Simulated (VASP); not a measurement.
**Geometry relaxation, with input and output: AlN (part 3 of 3)**

The same run, continued: AlN (P6₃mc, 4 atoms in the cell); Kohn-Sham DFT of a periodic cell, PBE, VASP PAW PBE potentials, recommended, no spin polarisation (VASP 6.6.1); cutoff 250 eV, 12×12×6 k-mesh, Gaussian smearing of 0.02 eV. The structure derives from an entry of the Crystallography Open Database.

Geometry of the input (Å; fractional positions):
```
3.1130  0.0000  0.0000
-1.5565  2.6959  0.0000
0.0000  0.0000  4.9810
Al 0.3333  0.6667  0.0000
Al 0.6667  0.3333  0.5000
N  0.3333  0.6667  0.3800
N  0.6667  0.3333  0.8800
```

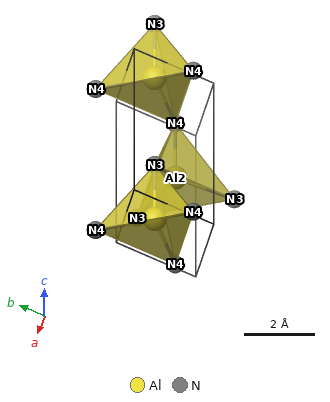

The geometry at step 7, counting from 0 (polyhedral view of the cell of the calculation, seen at an oblique angle; polyhedra are completed across the faces of the cell; atoms are numbered from 1 in the order of the input).

### Parts of OUTCAR, continued
```
  energy  without entropy=      -30.3454010147  energy(sigma->0) =      -30.34540101

[... ionic steps 4 to 12 ...]

--------------------------------------- Ionic step       13  -------------------------------------------

 number of electron      16.0000006 magnetization

------------------------ aborting loop because EDIFF is reached ----------------------------------------

  FORCE on cell =-STRESS in cart. coord.  units (eV):
  Direction    XX          YY          ZZ          XY          YZ          ZX
  --------------------------------------------------------------------------------------
  -------------------------------------------------------------------------------------
  Total       -0.0030854     -0.0030854     -0.0021907      0.0000000      0.0000000      0.0000000
  in kB       -0.1335066     -0.1335066     -0.0947941      0.0000000      0.0000000      0.0000000
  external PRESSURE =      -0.1206025 kB  Pullay stress =       0.0000000 kB

 VOLUME and BASIS-vectors are now :
 -----------------------------------------------------------------------------
  energy-cutoff  :      250.00
  volume of cell :       37.03
      direct lattice vectors                 reciprocal lattice vectors
     2.997381760 -0.000000000 -0.000000000     0.333624503  0.192618197 -0.000000000
    -1.498690880  2.595808747 -0.000000000     0.000000000  0.385236394  0.000000000
     0.000000000 -0.000000000  4.758854420     0.000000000  0.000000000  0.210134606

 POSITION                                       TOTAL-FORCE (eV/Angst)
 -----------------------------------------------------------------------------------
     -0.00000      1.73054      4.74800        -0.000000     -0.000000     -0.002202
      1.49869      0.86527      2.36858        -0.000000     -0.000000     -0.002202
     -0.00000      1.73054      1.81922         0.000000      0.000000      0.002202
      1.49869      0.86527      4.19864        -0.000000     -0.000000      0.002202
 -----------------------------------------------------------------------------------
    total drift:                               -0.000008      0.000004     -0.000857

  FREE ENERGIE OF THE ION-ELECTRON SYSTEM (eV)
  ---------------------------------------------------
  free  energy   TOTEN  =       -30.3534156678 eV

  energy  without entropy=      -30.3534156678  energy(sigma->0) =      -30.35341567

--------------------------------------- Ionic step       14  -------------------------------------------

 number of electron      16.0000006 magnetization

------------------------ aborting loop because EDIFF is reached ----------------------------------------

  FORCE on cell =-STRESS in cart. coord.  units (eV):
  Direction    XX          YY          ZZ          XY          YZ          ZX
  --------------------------------------------------------------------------------------
  -------------------------------------------------------------------------------------
  Total       -0.0006924     -0.0006924      0.0001697      0.0000000      0.0000000      0.0000000
  in kB       -0.0299612     -0.0299612      0.0073426      0.0000000      0.0000000      0.0000000
  external PRESSURE =      -0.0175266 kB  Pullay stress =       0.0000000 kB

 VOLUME and BASIS-vectors are now :
 -----------------------------------------------------------------------------
  energy-cutoff  :      250.00
  volume of cell :       37.03
      direct lattice vectors                 reciprocal lattice vectors
     2.997356657 -0.000000000 -0.000000000     0.333627297  0.192619810 -0.000000000
    -1.498678328  2.595787007 -0.000000000     0.000000000  0.385239620  0.000000000
     0.000000000 -0.000000000  4.758765668     0.000000000  0.000000000  0.210138525

 POSITION                                       TOTAL-FORCE (eV/Angst)
 -----------------------------------------------------------------------------------
     -0.00000      1.73052      4.74791        -0.000000     -0.000000     -0.002270
      1.49868      0.86526      2.36853        -0.000000      0.000000     -0.002270
     -0.00000      1.73052      1.81919        -0.000000      0.000000      0.002270
      1.49868      0.86526      4.19857         0.000000      0.000000      0.002270
 -----------------------------------------------------------------------------------
    total drift:                               -0.000008      0.000004     -0.000955

  FREE ENERGIE OF THE ION-ELECTRON SYSTEM (eV)
  ---------------------------------------------------
  free  energy   TOTEN  =       -30.3534157870 eV

  energy  without entropy=      -30.3534157870  energy(sigma->0) =      -30.35341579

--------------------------------------- Ionic step       15  -------------------------------------------

 number of electron      16.0000006 magnetization

 Free energy of the ion-electron system (eV)
  ---------------------------------------------------
  ext. energy  EPLUGINS =         0.00000000
  ---------------------------------------------------
  free energy    TOTEN  =       -30.35341599 eV

  energy without entropy =      -30.35341599  energy(sigma->0) =      -30.35341599

 E-fermi :   7.6064     XC(G=0): -11.4547

 val. band max:        7.4942361442   @ k =   0.0000   0.0000   0.0000
 cond. band min:      12.5620136861   @ k =   0.0000   0.0000   0.0000
 fundamental gap:      5.0677775419
 Fermi energy:         7.6063650846

 k-point     1 :       0.0000    0.0000    0.0000
  band No.  band energies     occupation
      1      -8.7092      2.00000
      2      -6.1796      2.00000
      3       0.8177      2.00000
      4       6.4802      2.00000
      5       6.4802      2.00000
      6       7.1866      2.00000
      7       7.1867      2.00000
      8       7.4942      2.00000
      9      12.5620      0.00000
     10      15.0141      0.00000
     11      19.1276      0.00000
     12      19.3666      0.00000

 k-point     2 :       0.0833    0.0000    0.0000
  band No.  band energies     occupation
      1      -8.6090      2.00000
      2      -6.1223      2.00000
      3       0.9430      2.00000
      4       6.0322      2.00000
      5       6.3391      2.00000
      6       6.8041      2.00000
      7       7.1890      2.00000
      8       7.4609      2.00000
      9      12.9879      0.00000
     10      15.3995      0.00000
     11      18.5905      0.00000
     12      18.7404      0.00000

 k-point     3 :       0.1667    0.0000    0.0000
  band No.  band energies     occupation
      1      -8.3182      2.00000
      2      -5.9667      2.00000
      3       1.2935      2.00000
      4       4.9637      2.00000
      5       5.8801      2.00000
      6       6.0611      2.00000
      7       7.1489      2.00000
      8       7.3196      2.00000
      9      13.8543      0.00000
     10      16.0599      0.00000
     11      17.2390      0.00000
     12      18.0836      0.00000

 k-point     4 :       0.2500    0.0000    0.0000
  band No.  band energies     occupation
      1      -7.8625      2.00000
      2      -5.7631      2.00000
      3       1.8466      2.00000
      4       3.6449      2.00000
      5       4.8399      2.00000
      6       5.7045      2.00000
      7       7.0092      2.00000
      8       7.0351      2.00000
      9      14.4126      0.00000
     10      15.6006      0.00000
     11      16.2766      0.00000
     12      18.5732      0.00000

 k-point     5 :       0.3333    0.0000    0.0000
  band No.  band energies     occupation
      1      -7.2960      2.00000
      2      -5.5979      2.00000
      3       2.4659      2.00000
      4       2.6132      2.00000
      5       3.8649      2.00000
      6       5.3992      2.00000
      7       6.5650      2.00000
      8       6.9267      2.00000
      9      14.1798      0.00000
     10      14.5455      0.00000
     11      16.3848      0.00000
     12      18.7831      0.00000

 [... the levels of 18 k-points are left out ...]

 k-point    24 :       0.3333    0.0000    0.1667
  band No.  band energies     occupation
      1      -7.2005      2.00000
      2      -5.7337      2.00000
      3       2.0440      2.00000
      4       3.1636      2.00000
      5       3.8210      2.00000
      6       5.4790      2.00000
      7       6.6367      2.00000
      8       6.7839      2.00000
      9      13.7644      0.00000
     10      14.5539      0.00000
     11      16.9145      0.00000
     12      18.5876      0.00000

 [... further k-points ...]

------------------------ aborting loop because EDIFF is reached ----------------------------------------

  FORCE on cell =-STRESS in cart. coord.  units (eV):
  Direction    XX          YY          ZZ          XY          YZ          ZX
  --------------------------------------------------------------------------------------
  -------------------------------------------------------------------------------------
  Total        0.0030945      0.0030945     -0.0034388      0.0000000      0.0000000      0.0000000
  in kB        0.1339090      0.1339090     -0.1488049      0.0000000      0.0000000      0.0000000
  external PRESSURE =       0.0396710 kB  Pullay stress =       0.0000000 kB

 VOLUME and BASIS-vectors are now :
 -----------------------------------------------------------------------------
  energy-cutoff  :      250.00
  volume of cell :       37.03
      direct lattice vectors                 reciprocal lattice vectors
     2.997340209 -0.000000000 -0.000000000     0.333629128  0.192620867 -0.000000000
    -1.498670104  2.595772763 -0.000000000     0.000000000  0.385241734 -0.000000000
     0.000000000  0.000000000  4.758766269     0.000000000  0.000000000  0.210138499

 POSITION                                       TOTAL-FORCE (eV/Angst)
 -----------------------------------------------------------------------------------
     -0.00000      1.73052      4.74785        -0.000000      0.000000      0.000072
      1.49867      0.86526      2.36846         0.000000     -0.000000      0.000072
     -0.00000      1.73052      1.81925        -0.000000      0.000000     -0.000072
      1.49867      0.86526      4.19864         0.000000     -0.000000     -0.000072
 -----------------------------------------------------------------------------------
    total drift:                               -0.000008      0.000004     -0.000856

  FREE ENERGIE OF THE ION-ELECTRON SYSTEM (eV)
  ---------------------------------------------------
  free  energy   TOTEN  =       -30.3534159926 eV

  energy  without entropy=      -30.3534159926  energy(sigma->0) =      -30.35341599

 reached required accuracy - stopping structural energy minimisation
```

### CONTCAR
```
AlN
   1.00000000000000
     2.9973402088237489   -0.0000000000000000   -0.0000000000000000
    -1.4986701044118744    2.5957727628677656   -0.0000000000000000
     0.0000000000000000    0.0000000000000000    4.7587662691731820
  Al              N
     2     2
Direct
     0.3333333300000021    0.6666666699999979    0.9977050441124657
     0.6666666699999979    0.3333333300000021    0.4977050441124657
     0.3333333300000021    0.6666666699999979    0.3822949558875368
     0.6666666699999979    0.3333333300000021    0.8822949558875368

  0.00000000E+00  0.00000000E+00  0.00000000E+00
  0.00000000E+00  0.00000000E+00  0.00000000E+00
  0.00000000E+00  0.00000000E+00  0.00000000E+00
  0.00000000E+00  0.00000000E+00  0.00000000E+00
```

### Trajectory as extended XYZ (Å, eV, eV/Å), 15 frames, from step=0 to step=14
```
4
Lattice="3.1130 0.0000 0.0000 -1.5565 2.6959 0.0000 0.0000 0.0000 4.9810" Properties=species:S:1:pos:R:3:forces:R:3 step=0 energy=-29.75606
Al    0.0000    1.7973    0.0000    0.0000   0.0000  -0.1252
Al    1.5565    0.8986    2.4905    0.0000   0.0000  -0.1252
N     0.0000    1.7973    1.8928    0.0000   0.0000   0.1252
N     1.5565    0.8986    4.3833    0.0000   0.0000   0.1252
4
Lattice="2.7469 0.0000 0.0000 -1.3734 2.3789 -0.0000 0.0000 -0.0000 4.4215" Properties=species:S:1:pos:R:3:forces:R:3 step=1 energy=-27.45136
Al    0.0000    1.5859    4.4161    0.0000   0.0000   0.0926
Al    1.3734    0.7930    2.2054    0.0000   0.0000   0.0926
N     0.0000    1.5859    1.6855    0.0000   0.0000  -0.0926
N     1.3734    0.7930    3.8963    0.0000   0.0000  -0.0926
4
Lattice="2.9987 0.0000 0.0000 -1.4994 2.5970 -0.0000 0.0000 -0.0000 4.8064" Properties=species:S:1:pos:R:3:forces:R:3 step=2 energy=-30.34540
Al    0.0000    1.7313    4.8051    0.0000   0.0000  -0.1339
Al    1.4994    0.8657    2.4019    0.0000   0.0000  -0.1339
N     0.0000    1.7313    1.8277    0.0000   0.0000   0.1339
N     1.4994    0.8657    4.2309    0.0000   0.0000   0.1339
4
Lattice="2.9901 0.0000 0.0000 -1.4950 2.5895 -0.0000 0.0000 -0.0000 4.7931" Properties=species:S:1:pos:R:3:forces:R:3 step=3 energy=-30.34977
Al    0.0000    1.7263    4.7917    0.0000   0.0000  -0.1322
Al    1.4950    0.8632    2.3951    0.0000   0.0000  -0.1322
N     0.0000    1.7263    1.8228    0.0000   0.0000   0.1322
N     1.4950    0.8632    4.2194    0.0000   0.0000   0.1322
4
Lattice="2.9876 0.0000 0.0000 -1.4938 2.5874 -0.0000 0.0000 -0.0000 4.7894" Properties=species:S:1:pos:R:3:forces:R:3 step=4 energy=-30.34988
Al    0.0000    1.7249    4.7879    0.0000   0.0000  -0.1316
Al    1.4938    0.8625    2.3932    0.0000   0.0000  -0.1316
N     0.0000    1.7249    1.8215    0.0000   0.0000   0.1316
N     1.4938    0.8625    4.2161    0.0000   0.0000   0.1316
4
Lattice="2.9909 -0.0000 -0.0000 -1.4955 2.5902 0.0000 0.0000 -0.0000 4.7778" Properties=species:S:1:pos:R:3:forces:R:3 step=5 energy=-30.35235
Al    0.0000    1.7268    4.7708    0.0000   0.0000  -0.0059
Al    1.4955    0.8634    2.3819    0.0000   0.0000  -0.0059
N     0.0000    1.7268    1.8226    0.0000   0.0000   0.0059
N     1.4955    0.8634    4.2115    0.0000   0.0000   0.0059
4
Lattice="2.9927 -0.0000 -0.0000 -1.4964 2.5918 0.0000 0.0000 -0.0000 4.7714" Properties=species:S:1:pos:R:3:forces:R:3 step=6 energy=-30.35270
Al    0.0000    1.7279    4.7613    0.0000   0.0000   0.0601
Al    1.4964    0.8639    2.3756    0.0000   0.0000   0.0601
N     0.0000    1.7279    1.8232    0.0000   0.0000  -0.0601
N     1.4964    0.8639    4.2089    0.0000   0.0000  -0.0601
4
Lattice="3.0012 -0.0000 -0.0000 -1.5006 2.5991 0.0000 0.0000 -0.0000 4.7509" Properties=species:S:1:pos:R:3:forces:R:3 step=7 energy=-30.35303
Al    0.0000    1.7327    4.7396    0.0000   0.0000  -0.0467
Al    1.5006    0.8664    2.3641    0.0000   0.0000  -0.0467
N     0.0000    1.7327    1.8167    0.0000   0.0000   0.0467
N     1.5006    0.8664    4.1922    0.0000   0.0000   0.0467
4
Lattice="2.9976 -0.0000 -0.0000 -1.4988 2.5960 0.0000 0.0000 -0.0000 4.7596" Properties=species:S:1:pos:R:3:forces:R:3 step=8 energy=-30.35341
Al    0.0000    1.7307    4.7488    0.0000   0.0000  -0.0013
Al    1.4988    0.8653    2.3690    0.0000   0.0000  -0.0013
N     0.0000    1.7307    1.8195    0.0000   0.0000   0.0013
N     1.4988    0.8653    4.1993    0.0000   0.0000   0.0013
4
Lattice="2.9972 -0.0000 0.0000 -1.4986 2.5956 -0.0000 0.0000 0.0000 4.7581" Properties=species:S:1:pos:R:3:forces:R:3 step=9 energy=-30.35341
Al    0.0000    1.7304    4.7472    0.0000   0.0000  -0.0031
Al    1.4986    0.8652    2.3682    0.0000   0.0000  -0.0031
N     0.0000    1.7304    1.8190    0.0000   0.0000   0.0031
N     1.4986    0.8652    4.1980    0.0000   0.0000   0.0031
4
Lattice="2.9973 -0.0000 -0.0000 -1.4987 2.5958 -0.0000 0.0000 0.0000 4.7587" Properties=species:S:1:pos:R:3:forces:R:3 step=10 energy=-30.35342
Al    0.0000    1.7305    4.7478    0.0000   0.0000  -0.0025
Al    1.4987    0.8653    2.3685    0.0000   0.0000  -0.0025
N     0.0000    1.7305    1.8192    0.0000   0.0000   0.0025
N     1.4987    0.8653    4.1985    0.0000   0.0000   0.0025
4
Lattice="2.9973 -0.0000 -0.0000 -1.4987 2.5958 -0.0000 0.0000 -0.0000 4.7587" Properties=species:S:1:pos:R:3:forces:R:3 step=11 energy=-30.35342
Al    0.0000    1.7305    4.7479    0.0000   0.0000  -0.0024
Al    1.4987    0.8653    2.3685    0.0000   0.0000  -0.0024
N     0.0000    1.7305    1.8192    0.0000   0.0000   0.0024
N     1.4987    0.8653    4.1985    0.0000   0.0000   0.0024
4
Lattice="2.9974 -0.0000 -0.0000 -1.4987 2.5958 -0.0000 0.0000 -0.0000 4.7589" Properties=species:S:1:pos:R:3:forces:R:3 step=12 energy=-30.35342
Al    0.0000    1.7305    4.7480    0.0000   0.0000  -0.0022
Al    1.4987    0.8653    2.3686    0.0000   0.0000  -0.0022
N     0.0000    1.7305    1.8192    0.0000   0.0000   0.0022
N     1.4987    0.8653    4.1986    0.0000   0.0000   0.0022
4
Lattice="2.9974 -0.0000 -0.0000 -1.4987 2.5958 -0.0000 0.0000 -0.0000 4.7588" Properties=species:S:1:pos:R:3:forces:R:3 step=13 energy=-30.35342
Al    0.0000    1.7305    4.7479    0.0000   0.0000  -0.0023
Al    1.4987    0.8653    2.3685    0.0000   0.0000  -0.0023
N     0.0000    1.7305    1.8192    0.0000   0.0000   0.0023
N     1.4987    0.8653    4.1986    0.0000   0.0000   0.0023
4
Lattice="2.9973 -0.0000 -0.0000 -1.4987 2.5958 -0.0000 0.0000 0.0000 4.7588" Properties=species:S:1:pos:R:3:forces:R:3 step=14 energy=-30.35342
Al    0.0000    1.7305    4.7478    0.0000   0.0000   0.0001
Al    1.4987    0.8653    2.3685    0.0000   0.0000   0.0001
N     0.0000    1.7305    1.8193    0.0000   0.0000  -0.0001
N     1.4987    0.8653    4.1986    0.0000   0.0000  -0.0001
```

### Key numbers

- outcome: converged
- space group (tolerance 0.01 Å): P6₃mc (186)
- electrons treated: 16
- free energy: −30.3534 eV
- gap on the k-point mesh: 5.07 eV
- pressure: 0.00 GPa
- final volume: 37.03 Å³
- largest force (length of the vector) at the end: under 0.001 eV/Å
- final cell: a = 2.997 Å, b = 2.997 Å, c = 4.759 Å, α = 90.00°, β = 90.00°, γ = 120.00°
- wall time: 81 s
- peak memory: 0.1 GiB

The volume changed by more than 5 % on the plane waves of the start, so the result carries a basis error; a second relaxation from the end is advised.

Hardware used: one MPI rank of AMD EPYC 7R13 (Zen 3). The host was shared with other jobs.

A closer look at the VASP input:

There is a fault in the input of the VASP run above. ENCUT = 250 eV lies below the default cutoff (ENMAX) of the N potential. An incomplete basis shows most in the stress, where it acts as a false pressure (Pulay stress), and so also in a relaxed cell. The usual choice for stresses is about 1.3 times the largest ENMAX.

The run was repeated with this line in the INCAR, all else as before:

```
ENCUT = 520
```

|  | first run | second run |
| --- | --- | --- |
| relaxed volume per atom (Å³) | 9.26 | 10.63 |
| relaxed length of the first cell vector (Å) | 2.997 | 3.129 |
| relaxed length of the third cell vector (Å) | 4.759 | 5.016 |
| gap on the k mesh (eV) | 5.07 | 4.06 |

With the change the relaxed volume per atom grows by 1.37 Å³ (15 %) and the gap falls by 1.01 eV. As far as this setting goes, the second run's values are the better ones. The other settings and the input cell are as before, and weren't tested.

Both runs used VASP 6.6.1, the later one in a build with local bug fixes that don't change this comparison. The second took 80 s on one core of an Intel Xeon 6975P-C, on a shared host.

The run was started with:

```sh
cat potpaw_PBE.64/Al/POTCAR potpaw_PBE.64/N/POTCAR > POTCAR
mpirun -np 1 vasp_std > vasp.out
```
